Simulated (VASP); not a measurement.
System: rocksalt PbTe, space group Fm-3m (No. 225), 2 atoms in the primitive cell; cubic a = 6.462 Å. Starting point: PBE, VASP PAW PBE potentials, release 64 (Pb_d_GW, Te_GW), no spin polarisation, no spin-orbit coupling, 4×4×4 k mesh, 450 eV cutoff, Gaussian smearing of 0.01 eV (VASP). Many-body step: G0W0 with GW iterations 1, cutoff of the response function 130 eV, frequency points 50 and empty bands 227.

In PBE the smallest gap over these k points is 0.73 eV, with direct gaps of 0.73 eV at L, 2.03 eV at W and 5.42 eV at Γ.

Q: What does G0W0 give?

A: Over the k points that were corrected, the smallest gap goes from 0.73 eV in PBE (direct at L) to 1.66 eV in G0W0 (direct at L), a change of +0.93 eV (+127 %). Counted from the valence top, the lowest empty level moves by +0.93 eV at L, +0.84 eV at W and +1.04 eV at Γ; over the 8 points that were corrected the shifts run from +0.84 to +1.07 eV: a spread of 0.23 eV on a mean of 0.94 eV, so one scissor shift describes this level only roughly. The top filled level also moves against the valence top, by −0.13 eV at X. Down to 8.0 eV under the top, the filled levels drop by about 0.14 eV more for each eV of depth, so the valence band is stretched by about 14 %.

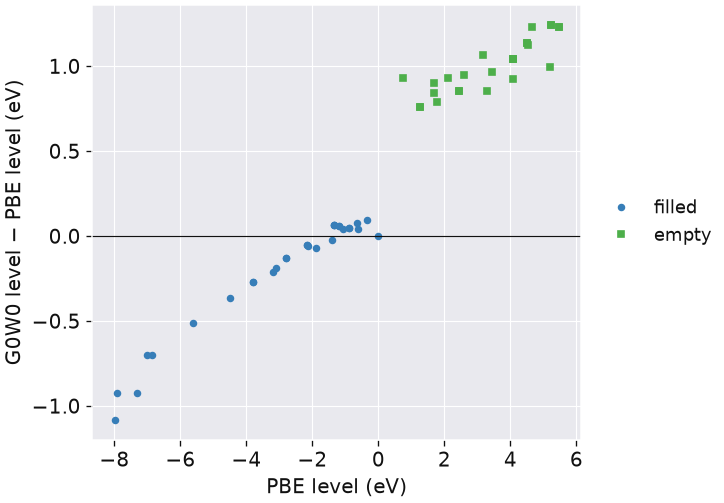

Change of each level from PBE to G0W0 against its PBE energy, both sets counted from their own valence top.

```
k point  PBE direct gap (eV)  G0W0 direct gap (eV)
      L                 0.73                  1.66
      W                 2.03                  2.78
      Γ                 5.42                  6.40
```

The k mesh is coarse (spacing up to 0.42 Å⁻¹), so the values aren't converged. Bands, screening cutoff and mesh are small and nothing is extrapolated, so the quasiparticle values aren't converged. Spin-orbit coupling is left out, which matters for Pb and Te. The cell was derived from a database entry in an earlier step, so it needn't be the measured one.

Cost: the VASP run behind this (2 atoms in its input) needed 5.7 min on one MPI rank of Intel Xeon 6975P-C (Granite Rapids). Command: `mpirun -np 1 vasp_std > vasp.out`. The host was shared with other jobs, which can slow a run.

Refining the calculation:

The output of the VASP run above holds a warning:

```
Automatic setting of frequency mesh for GW failed. Frequency mesh
properly not suitable for determining QP energies. Consider
increasing number of kpoints.
```

The frequency grid, with NOMEGA = 50 and OMEGAMAX left to VASP, is too coarse for a Kohn–Sham gap of 0.73 eV. The warning speaks of k-points, but it appears when OMEGAMAX/NOMEGA is more than about half the Kohn–Sham gap, and a denser frequency grid ends it on the same k mesh.

The run was repeated with these lines in the INCAR, all else as before:

```
NOMEGA = 96
OMEGAMAX = 30
```

The warning no longer appears. A third run, with NOMEGA = 192, tests whether that is enough.

|  | first run | second run | third run |
| --- | --- | --- | --- |
| quasiparticle gap (eV) | 1.66 | 1.08 | 1.06 |

The coarse grid made the gap 0.58 eV wider than the second run's. Refining further moves it by only 0.02 eV, so about 1.06 eV is the value to keep from these settings. The k mesh, the bands and the response cutoff are unchanged, so this says nothing about their convergence.

All runs used VASP 6.6.1, the later ones in a build with local bug fixes that don't change this comparison. The second took 6.4 min on one core of an Intel Xeon 6975P-C, on a shared host.
